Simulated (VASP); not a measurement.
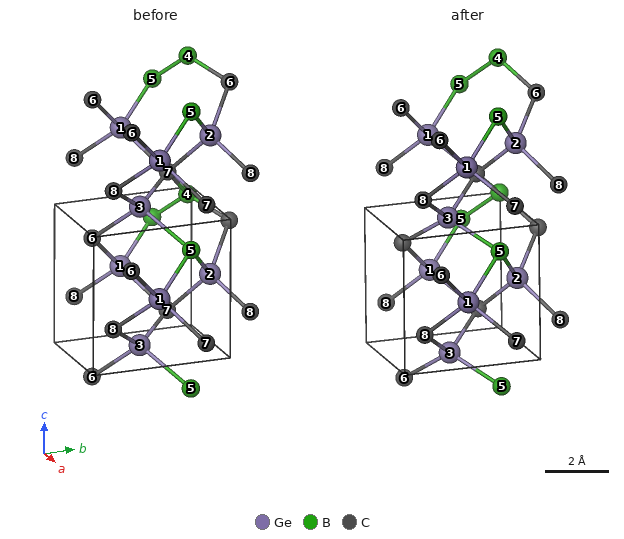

The structure of solid Ge3B2C3 (a generated structure, set up in P1) before (left) and after (right) a relaxation, at one scale.

Style: ball-and-stick. Shown: the cell of the calculation, repeated 1 × 1 × 2 with one cell outlined, slightly off an axis.

The run lets cell and atoms move.

These are results of Kohn-Sham DFT of a periodic cell, PBE, VASP PAW PBE potentials, recommended in VASP 6.6.1, not measurements.

Input
```
PREC = Normal ; ENCUT = 520
EDIFF = 1E-5 ; ISMEAR = 0
SIGMA = 0.15 ; LREAL = Auto
LASPH = True ; NELM = 80
ALGO = Fast ; ISIF = 3
LWAVE = False ; LCHARG = False
GGA = PE ; IBRION = 2
NSW = 110 ; EDIFFG = -0.03
ISYM = 0 ; KPAR = 2
```

Launched with:
```bash
cat potpaw_PBE.64/Ge_d/POTCAR potpaw_PBE.64/B/POTCAR potpaw_PBE.64/C/POTCAR > POTCAR
mpirun -np 2 vasp_std > vasp.out
```

> What changed between the two?

B4 moves most relative to the cell: 0.26 Å roughly along [0 1 2]. Largest moves by element: B 0.26 Å, Ge 0.21 Å, C 0.17 Å. Cell: a 4.429 → 4.500 Å (+1.6 %), b 4.510 → 4.462 Å (−1.1 %), c 4.557 → 4.456 Å (−2.2 %), α 86.2° → 88.1°, β 89.6° → 88.6°, γ 87.9° → 88.7°. Volume −1.5 %. Near-neighbour distances that change, for instance: B4–C8 2.097 → 1.716 Å, B4–B5 1.530 → 1.766 Å, Ge2–C7 2.210 → 1.977 Å, Ge3–B5 2.307 → 2.093 Å. New near contacts form, among them: B4–C8 (2.10 → 1.72 Å). Among the angles between lasting bonds that change: B5–B4–C6 119.2° → 108.7°, B5–Ge3–C6 114.6° → 123.6°, C7–Ge3–C8 126.0° → 118.0°. Within 0.06 Å the space group is P1 at the start and R3m at the end; at a tighter tolerance it can be lower. The energy falls by 240 meV per atom in 13 geometry steps. The largest force component goes from 5.2 to 0.025 eV/Å. Pressure: 5.44 GPa at the start and −0.07 GPa at the end.

The PBE cell relaxation behind this (8 atoms in its input) took 12 min (wall time) on 2 MPI ranks of Intel Xeon Platinum 8259CL (Skylake/Cascade Lake). The host was shared, so the time is rough.

Checking the settings:

The output of the VASP run above holds a warning:

```
You have a (more or less) 'small supercell' and for smaller cells
it is recommended to use the reciprocal-space projection scheme!
The real-space optimization is not efficient for small cells and it
is also less accurate ...
Therefore, set LREAL=.FALSE. in the INCAR file.
```

LREAL = Auto evaluates the projectors on a real-space grid. That approximation is meant to save time in large cells, and LREAL = .FALSE. avoids its error.

So the calculation was run again with this line in the INCAR, and nothing else changed:

```
LREAL = .FALSE.
```

The warning no longer appears.

|  | first run | second run |
| --- | --- | --- |
| relaxed length of the first cell vector (Å) | 4.500 | 4.495 |
| relaxed length of the second cell vector (Å) | 4.462 | 4.460 |
| relaxed length of the third cell vector (Å) | 4.456 | 4.457 |

Here the values hardly move, which could only be known by checking.

Both runs used VASP 6.6.1, the later one in a build with local bug fixes. The second took 11 min on one core of an Intel Xeon 6975P-C, on a shared host.
